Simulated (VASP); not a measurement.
Run report: InSbO2, geometry relaxation (part 3 of 5)

The same run, continued: InSbO2 (P1, 8 atoms in the cell); Kohn-Sham DFT of a periodic cell, PBE, VASP PAW PBE potentials, recommended, no spin polarisation (VASP 6.6.1); cutoff 520 eV, 8×8×2 k-mesh, Gaussian smearing of 0.15 eV. The structure was built on a prototype by a generator; it need not be a known phase.

Geometry of the input (Å; fractional positions):
```
3.3484  -0.0053  -0.0435
-1.6787  2.9058  0.0354
-0.1774  0.0641  13.7838
In 0.0505  0.9816  0.0037
In 0.9711  0.0396  0.5011
Sb 0.3380  0.6068  0.2726
Sb 0.6222  0.3365  0.7450
O  0.3344  0.6851  0.0835
O  0.7005  0.3775  0.5819
O  0.3210  0.6352  0.4064
O  0.6988  0.3324  0.9120
```

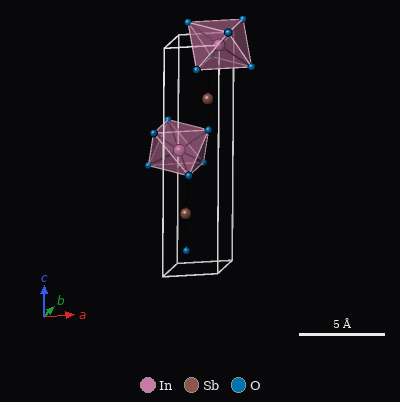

*The input geometry (polyhedral view of the cell of the calculation, set on other vectors, seen slightly off an axis; polyhedra are completed across the faces of the cell).*

Parts of OUTCAR, continued:
```
 number of electron      59.9999983 magnetization

------------------------ aborting loop because EDIFF is reached ----------------------------------------

  FORCE on cell =-STRESS in cart. coord.  units (eV):
  Direction    XX          YY          ZZ          XY          YZ          ZX
  --------------------------------------------------------------------------------------
  -------------------------------------------------------------------------------------
  Total       -3.1100495     -2.6066057    -13.6134141      0.4885474     -0.4545129      0.3647847
  in kB      -34.9414215    -29.2852277   -152.9467767      5.4888330     -5.1064545      4.0983584
  external PRESSURE =     -72.3911420 kB  Pullay stress =       0.0000000 kB

 VOLUME and BASIS-vectors are now :
 -----------------------------------------------------------------------------
  energy-cutoff  :      520.00
  volume of cell :      142.61
      direct lattice vectors                 reciprocal lattice vectors
     3.364380898 -0.028258355 -0.030452891     0.298723978  0.174747269  0.002731318
    -1.706912585  2.917763371  0.008983497     0.002900089  0.344422399  0.000794485
    -0.114354617 -0.032715291 14.600049585     0.000621296  0.000152564  0.068498126

 POSITION                                       TOTAL-FORCE (eV/Angst)
 -----------------------------------------------------------------------------------
      0.10719     -0.00068      0.00656        -0.105028      0.003687     -0.278829
      3.17847      0.04380      7.31819         0.641578     -0.479094     -0.001908
      0.07598      1.75071      3.65140        -0.122064      0.225909      0.183823
      1.44860      0.94089     10.93971         0.314445      0.070136      0.006751
      0.03745      1.93339      1.23218         0.192306     -0.151010     -0.331698
      1.60900      1.06568      8.44560        -0.463749     -0.227056      0.728377
     -0.06372      1.85922      6.20870        -0.223653      0.539032     -0.906351
      1.67442      0.91620     13.29254        -0.233836      0.018396      0.599835
 -----------------------------------------------------------------------------------
    total drift:                                0.000570      0.014338      0.004327

  FREE ENERGIE OF THE ION-ELECTRON SYSTEM (eV)
  ---------------------------------------------------
  free  energy   TOTEN  =       -41.9879350860 eV

  energy  without entropy=      -41.9774050376  energy(sigma->0) =      -41.98267006

--------------------------------------- Ionic step        3  -------------------------------------------

 number of electron      59.9999996 magnetization

------------------------ aborting loop because EDIFF is reached ----------------------------------------

  FORCE on cell =-STRESS in cart. coord.  units (eV):
  Direction    XX          YY          ZZ          XY          YZ          ZX
  --------------------------------------------------------------------------------------
  -------------------------------------------------------------------------------------
  Total       -2.0322841     -2.0471440     -7.6199775     -0.1336156     -0.8494606      0.5715412
  in kB      -23.5427959    -23.7149381    -88.2728802     -1.5478569     -9.8404929      6.6209633
  external PRESSURE =     -45.1768714 kB  Pullay stress =       0.0000000 kB

 VOLUME and BASIS-vectors are now :
 -----------------------------------------------------------------------------
  energy-cutoff  :      520.00
  volume of cell :      138.30
      direct lattice vectors                 reciprocal lattice vectors
     3.356422943 -0.016823247 -0.036956040     0.298838663  0.173721459  0.002878747
    -1.692906672  2.911801034  0.022107394     0.001722474  0.344434198 -0.000355855
    -0.145684439  0.015393551 14.194354191     0.000775366 -0.000084152  0.070458595

 POSITION                                       TOTAL-FORCE (eV/Angst)
 -----------------------------------------------------------------------------------
     -1.54010      2.88505      0.04881        -0.690813      0.336909     -0.356581
      3.13764      0.09255      7.09393         0.664134     -0.543803      0.103404
      0.07009      1.76520      3.70331        -0.144024      0.196462     -0.387823
      1.41774      0.98119     10.59995         0.333485      0.068181      0.640319
     -0.00348      1.96351      1.19699         0.723351     -0.428311     -0.255026
      1.60866      1.09807      8.22517        -0.614089     -0.096428     -0.008276
     -0.06352      1.86424      5.91469        -0.091176      0.496935     -0.082739
      1.64744      0.96819     12.92474        -0.180868     -0.029945      0.346722
 -----------------------------------------------------------------------------------
    total drift:                                0.000635     -0.041448     -0.009162

  FREE ENERGIE OF THE ION-ELECTRON SYSTEM (eV)
  ---------------------------------------------------
  free  energy   TOTEN  =       -42.2820148969 eV

  energy  without entropy=      -42.2675523500  energy(sigma->0) =      -42.27478362

[... ionic steps 4 to 24 ...]

--------------------------------------- Ionic step       25  -------------------------------------------

 number of electron      59.9999997 magnetization

------------------------ aborting loop because EDIFF is reached ----------------------------------------

  FORCE on cell =-STRESS in cart. coord.  units (eV):
  Direction    XX          YY          ZZ          XY          YZ          ZX
  --------------------------------------------------------------------------------------
  -------------------------------------------------------------------------------------
  Total        0.1296367      0.0274675      0.0041405      0.0073072     -0.0062254     -0.0141014
  in kB        1.5742554      0.3335545      0.0502811      0.0887352     -0.0755989     -0.1712421
  external PRESSURE =       0.6526970 kB  Pullay stress =       0.0000000 kB

 VOLUME and BASIS-vectors are now :
 -----------------------------------------------------------------------------
  energy-cutoff  :      520.00
  volume of cell :      131.94
      direct lattice vectors                 reciprocal lattice vectors
     3.342009385  0.001703379 -0.000183155     0.299133276  0.172461952 -0.000082177
    -1.669904125  2.896430962  0.002972766    -0.000175931  0.345151276 -0.000211616
    -0.001072944  0.008353649 13.625895803     0.000004059 -0.000072984  0.073389715

 POSITION                                       TOTAL-FORCE (eV/Angst)
 -----------------------------------------------------------------------------------
     -1.61023      2.87230      0.01222         0.016321      0.012348      0.009892
      3.31049      0.02491      6.82423         0.032778     -0.004602     -0.027547
      0.03077      1.92728      3.41794        -0.017678      0.006248      0.005207
      1.67533      0.97984     10.22790         0.008073     -0.013148      0.013232
      0.05991      1.90552      1.13397        -0.017468      0.011398     -0.002256
      1.64437      0.99026      7.94388        -0.005251     -0.008732      0.024676
     -0.02303      1.94971      5.70885         0.001585      0.007125     -0.017514
      1.72760      0.95688     12.51744        -0.018361     -0.010637     -0.005689
 -----------------------------------------------------------------------------------
    total drift:                                0.038428     -0.018306     -0.011092

  FREE ENERGIE OF THE ION-ELECTRON SYSTEM (eV)
  ---------------------------------------------------
  free  energy   TOTEN  =       -42.7733388372 eV

  energy  without entropy=      -42.7570426990  energy(sigma->0) =      -42.76519077

--------------------------------------- Ionic step       26  -------------------------------------------

 number of electron      59.9999997 magnetization

------------------------ aborting loop because EDIFF is reached ----------------------------------------

  FORCE on cell =-STRESS in cart. coord.  units (eV):
  Direction    XX          YY          ZZ          XY          YZ          ZX
  --------------------------------------------------------------------------------------
  -------------------------------------------------------------------------------------
  Total        0.1123334      0.0378216     -0.0136591      0.0011752     -0.0255535     -0.0041474
  in kB        1.3639264      0.4592214     -0.1658456      0.0142685     -0.3102645     -0.0503569
  external PRESSURE =       0.5524340 kB  Pullay stress =       0.0000000 kB

 VOLUME and BASIS-vectors are now :
 -----------------------------------------------------------------------------
  energy-cutoff  :      520.00
  volume of cell :      131.96
      direct lattice vectors                 reciprocal lattice vectors
     3.342381435  0.001848328 -0.000471653     0.299092493  0.172463104 -0.000072602
    -1.669964480  2.896121402  0.003390527    -0.000190918  0.345179591 -0.000244159
    -0.002249519  0.009638044 13.627547949     0.000010399 -0.000079911  0.073380831

 POSITION                                       TOTAL-FORCE (eV/Angst)
 -----------------------------------------------------------------------------------
     -1.61085      2.87195      0.01259         0.021071      0.012489      0.010742
      3.31008      0.02565      6.82513         0.036632     -0.004763     -0.029516
      0.03002      1.92795      3.41835        -0.015925      0.004424      0.006915
      1.67509      0.98036     10.22970         0.008330     -0.014138      0.009939
      0.05968      1.90601      1.13428        -0.015733      0.006118     -0.006522
      1.64431      0.99100      7.94469        -0.007518     -0.009586      0.026210
     -0.02277      1.94992      5.70943        -0.006339      0.011295     -0.015605
      1.72679      0.95771     12.51857        -0.020518     -0.005838     -0.002162
 -----------------------------------------------------------------------------------
    total drift:                                0.027081     -0.023103     -0.001086

  FREE ENERGIE OF THE ION-ELECTRON SYSTEM (eV)
  ---------------------------------------------------
  free  energy   TOTEN  =       -42.7733590594 eV

  energy  without entropy=      -42.7570648509  energy(sigma->0) =      -42.76521196

--------------------------------------- Ionic step       27  -------------------------------------------

 number of electron      59.9999996 magnetization

 Free energy of the ion-electron system (eV)
  ---------------------------------------------------
  ext. energy  EPLUGINS =         0.00000000
  ---------------------------------------------------
  free energy    TOTEN  =       -42.77357922 eV

  energy without entropy =      -42.75724308  energy(sigma->0) =      -42.76541115

 E-fermi :   7.5557     XC(G=0): -10.4448

 val. band max:        7.5122653541   @ k =  -0.2500   0.2500   0.5000
 cond. band min:       7.5720522687   @ k =   0.1250  -0.0000   0.5000
 fundamental gap:      0.0597869146
 Fermi energy:         7.5557177270

 k-point     1 :       0.0000    0.0000    0.0000
  band No.  band energies     occupation
      1     -12.2272      2.00000
      2     -12.1952      2.00000
      3     -11.2967      2.00000
      4     -11.2406      2.00000
      5      -7.3243      2.00000
      6      -7.3226      2.00000
      7      -7.3201      2.00000
      8      -7.3170      2.00000
      9      -7.2802      2.00000
     10      -7.2513      2.00000
     11      -7.0150      2.00000
     12      -7.0145      2.00000
     13      -7.0096      2.00000
     14      -7.0087      2.00000
     15      -3.8468      2.00000
     16      -3.6954      2.00000
     17       0.4182      2.00000
     18       1.9108      2.00000
     19       2.0866      2.00000
     20       3.9796      2.00000
     21       3.9927      2.00000
     22       4.0401      2.00000
     23       4.0541      2.00000
     24       4.5165      2.00000
     25       4.5193      2.00000
     26       4.5689      2.00000
     27       4.5849      2.00000
     28       4.5900      2.00000
     29       5.8980      2.00000
     30       8.4309      0.00000
     31       8.8161      0.00000
     32      10.7857      0.00000
     33      11.3081      0.00000
     34      11.9990      0.00000
     35      12.4175      0.00000
     36      12.4388      0.00000

 k-point     2 :       0.1250    0.0000    0.0000
  band No.  band energies     occupation
      1     -12.1300      2.00000
      2     -12.1000      2.00000
      3     -11.3506      2.00000
      4     -11.3036      2.00000
      5      -7.2782      2.00000
      6      -7.2730      2.00000
      7      -7.2579      2.00000
      8      -7.2400      2.00000
      9      -7.2255      2.00000
     10      -7.2093      2.00000
     11      -7.0193      2.00000
     12      -7.0139      2.00000
     13      -6.9948      2.00000
     14      -6.9876      2.00000
     15      -3.6108      2.00000
     16      -3.4366      2.00000
     17       0.4515      2.00000
     18       1.6514      2.00000
     19       2.1744      2.00000
     20       3.3014      2.00000
     21       3.7086      2.00000
     22       3.8141      2.00000
     23       3.8759      2.00000
     24       4.1682      2.00000
     25       4.2209      2.00000
     26       4.5230      2.00000
     27       4.5914      2.00000
     28       4.6039      2.00000
     29       6.7713      2.00000
     30       8.8263      0.00000
     31       9.0942      0.00000
     32      10.4895      0.00000
     33      10.6016      0.00000
     34      11.3600      0.00000
     35      11.6116      0.00000
     36      11.8165      0.00000

 k-point     3 :       0.2500    0.0000    0.0000
  band No.  band energies     occupation
      1     -11.8955      2.00000
      2     -11.8715      2.00000
      3     -11.4618      2.00000
      4     -11.4320      2.00000
      5      -7.2287      2.00000
      6      -7.2175      2.00000
      7      -7.1964      2.00000
      8      -7.1910      2.00000
      9      -7.1100      2.00000
     10      -7.1006      2.00000
     11      -6.9990      2.00000
     12      -6.9934      2.00000
     13      -6.7958      2.00000
     14      -6.7658      2.00000
     15      -2.9218      2.00000
     16      -2.7107      2.00000
     17       0.4909      2.00000
     18       1.0563      2.00000
     19       1.9925      2.00000
     20       2.7315      2.00000
     21       2.7991      2.00000
     22       3.3393      2.00000
     23       3.4184      2.00000
     24       3.4841      2.00000
     25       3.9737      2.00000
     26       4.5182      2.00000
     27       4.6119      2.00000
     28       4.6334      2.00000
     29       7.3849      1.89266
     30       7.8242      0.01137
     31       8.1757      0.00000
     32       9.6474      0.00000
     33       9.9760      0.00000
     34      10.7475      0.00000
     35      10.8091      0.00000
     36      11.4453      0.00000

 k-point     4 :       0.3750    0.0000    0.0000
  band No.  band energies     occupation
      1     -11.7388      2.00000
      2     -11.7234      2.00000
      3     -11.4669      2.00000
      4     -11.4483      2.00000
      5      -7.2651      2.00000
      6      -7.2583      2.00000
      7      -7.1771      2.00000
      8      -7.1719      2.00000
      9      -7.0289      2.00000
     10      -7.0223      2.00000
     11      -6.9096      2.00000
     12      -6.9037      2.00000
     13      -6.4752      2.00000
     14      -6.4402      2.00000
     15      -1.9265      2.00000
     16      -1.6970      2.00000
     17       0.4316      2.00000
     18       0.5319      2.00000
     19       1.3380      2.00000
     20       1.8190      2.00000
     21       2.7229      2.00000
     22       2.9708      2.00000
     23       3.0443      2.00000
     24       3.1103      2.00000
     25       3.6461      2.00000
     26       4.5040      2.00000
     27       4.5903      2.00000
     28       4.6222      2.00000
     29       4.8482      2.00000
     30       5.8284      2.00000
     31       9.4573      0.00000
     32       9.9360      0.00000
     33      10.0400      0.00000
     34      10.1672      0.00000
     35      10.6268      0.00000
     36      11.6590      0.00000
```

(Continued in part 4 of 5.)

Run time: the PBE cell relaxation behind this (8 atoms in its input) needed 14 min (wall time) on 4 MPI ranks of AMD EPYC 7R13 (Zen 3). Command: `mpirun -np 4 vasp_std > vasp.out`. The host was shared with other jobs.

Refining the calculation:

The output of the VASP run above holds a warning:

```
You have a (more or less) 'small supercell' and for smaller cells
it is recommended to use the reciprocal-space projection scheme!
The real-space optimization is not efficient for small cells and it
is also less accurate ...
Therefore, set LREAL=.FALSE. in the INCAR file.
```

LREAL = Auto evaluates the projectors on a real-space grid. That approximation is meant to save time in large cells, and LREAL = .FALSE. avoids its error.

The run was repeated with this line in the INCAR, all else as before:

```
LREAL = .FALSE.
```

The warning no longer appears.

|  | first run | second run |
| --- | --- | --- |
| energy per atom, σ → 0 (eV) | -5.3457 | -5.3450 |

Here the values hardly move, which could only be known by checking.

Both runs used VASP 6.6.1, the later one in a build with local bug fixes. The second took 37 min on one core of an Intel Xeon Platinum 8259CL, on a shared host.
